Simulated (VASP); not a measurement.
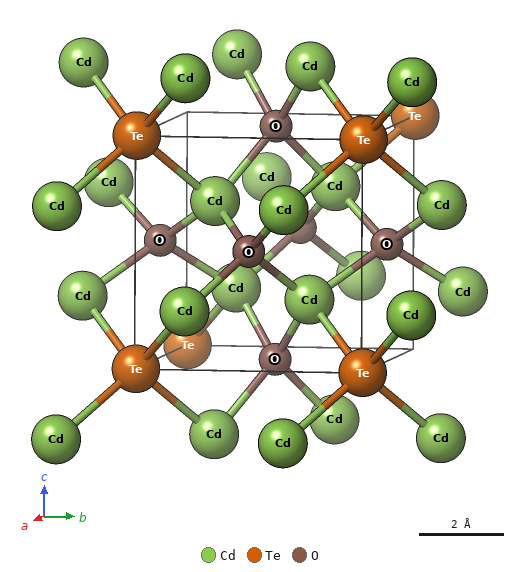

This is the input geometry for a relaxation of crystalline Cd4TeO3 (a generated structure, set up in P1). Style: ball-and-stick. Shown: the cell of the calculation, slightly off an axis.

The run lets cell and atoms move.

All numbers below come from VASP 6.6.1, Kohn-Sham DFT of a periodic cell, PBE, VASP PAW PBE potentials, recommended.

Input
```
SYSTEM = Cd4TeO3
ALGO = Fast ; EDIFF = 1E-5
EDIFFG = -0.03 ; ENCUT = 520
GGA = PE ; IBRION = 2
ISIF = 3 ; ISMEAR = 0
ISYM = 0 ; KPAR = 2
LASPH = .TRUE. ; LCHARG = .FALSE.
LREAL = Auto ; LWAVE = .FALSE.
NELM = 80 ; NSW = 110
PREC = Normal ; SIGMA = 0.15
```

Run as
```bash
cat potpaw_PBE.64/Cd/POTCAR potpaw_PBE.64/Te/POTCAR potpaw_PBE.64/O/POTCAR > POTCAR
mpirun -np 2 vasp_std > vasp.out
```

The structure:
```xyz
8
Lattice="5.4846 -0.0151 -0.0488 -0.0151 5.5363 0.0178 -0.0488 0.0178 5.5772" Properties=species:S:1:pos:R:3 pbc="T T T"
Cd    3.8963    3.8955    1.5427
Cd    1.5638    4.0029    4.0365
Cd    1.5553    1.5734    1.5606
Cd    3.8283    1.5777    3.8475
Te    5.4250    0.0024   -0.0461
O     2.7492    5.5305    2.7914
O     0.0106    2.7925    2.8729
O     2.6665    2.8057    5.5556
```

**Where does the relaxation end?**

The atom that moves furthest relative to the cell is a Cd atom (0.10 Å along [2 0 3]). Largest moves by element: Cd 0.10 Å, O 0.08 Å, Te 0.02 Å. Cell: a 5.485 → 5.493 Å (+0.1 %), b 5.536 → 5.499 Å (−0.7 %), c 5.577 → 5.499 Å (−1.4 %), α 89.6° → 90.6°, β 91.0° → 89.7°, γ 90.3° → 90.0°. Volume −1.9 %. Among the contacts that change: Cd–O 2.403 → 2.293 Å, Cd–O 2.189 → 2.287 Å, Cd–O 2.365 → 2.298 Å, Cd–Te 2.783 → 2.717 Å. Bond angles that change, for instance: Cd–O–Cd 122.9° → 118.3°, Cd–O–Cd 121.7° → 117.2°, Cd–O–Cd 112.9° → 117.4°. The space group stays P1 (No. 1). After 15 geometry steps the energy has fallen by 14.0 meV per atom. Largest force component: 0.55 eV/Å at the start, 0.022 eV/Å at the end. Pressure: −1.11 GPa at the start and 0.04 GPa at the end.

The end point in the same view:

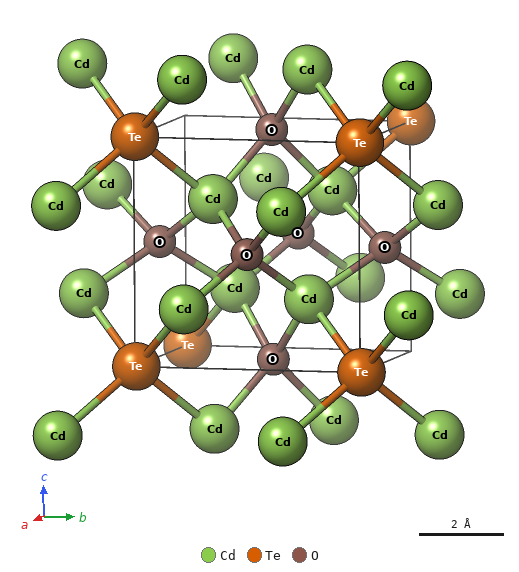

Run time: the PBE cell relaxation behind this (8 atoms in its input) took 2.9 min of wall time on 2 MPI ranks of Intel Xeon 6975P-C (Granite Rapids). The host was shared, so the time is rough.

A closer look at the VASP input:

There is a warning in the output of the VASP run above:

```
You have a (more or less) 'small supercell' and for smaller cells
it is recommended to use the reciprocal-space projection scheme!
The real-space optimization is not efficient for small cells and it
is also less accurate ...
Therefore, set LREAL=.FALSE. in the INCAR file.
```

LREAL = Auto evaluates the projectors on a real-space grid. That approximation is meant to save time in large cells, and LREAL = .FALSE. avoids its error.

The run was repeated with this line in the INCAR, and nothing else changed:

```
LREAL = .FALSE.
```

The warning no longer appears.

|  | first run | second run |
| --- | --- | --- |
| relaxed length of the first cell vector (Å) | 5.493 | 5.501 |
| relaxed length of the second cell vector (Å) | 5.499 | 5.499 |
| relaxed length of the third cell vector (Å) | 5.499 | 5.497 |

Here the values hardly move, which could only be known by checking.

Both runs used VASP 6.6.1, the later one in a build with local bug fixes that don't change this comparison. The second took 9.5 min on one core of an Intel Xeon 6975P-C, on a shared host.
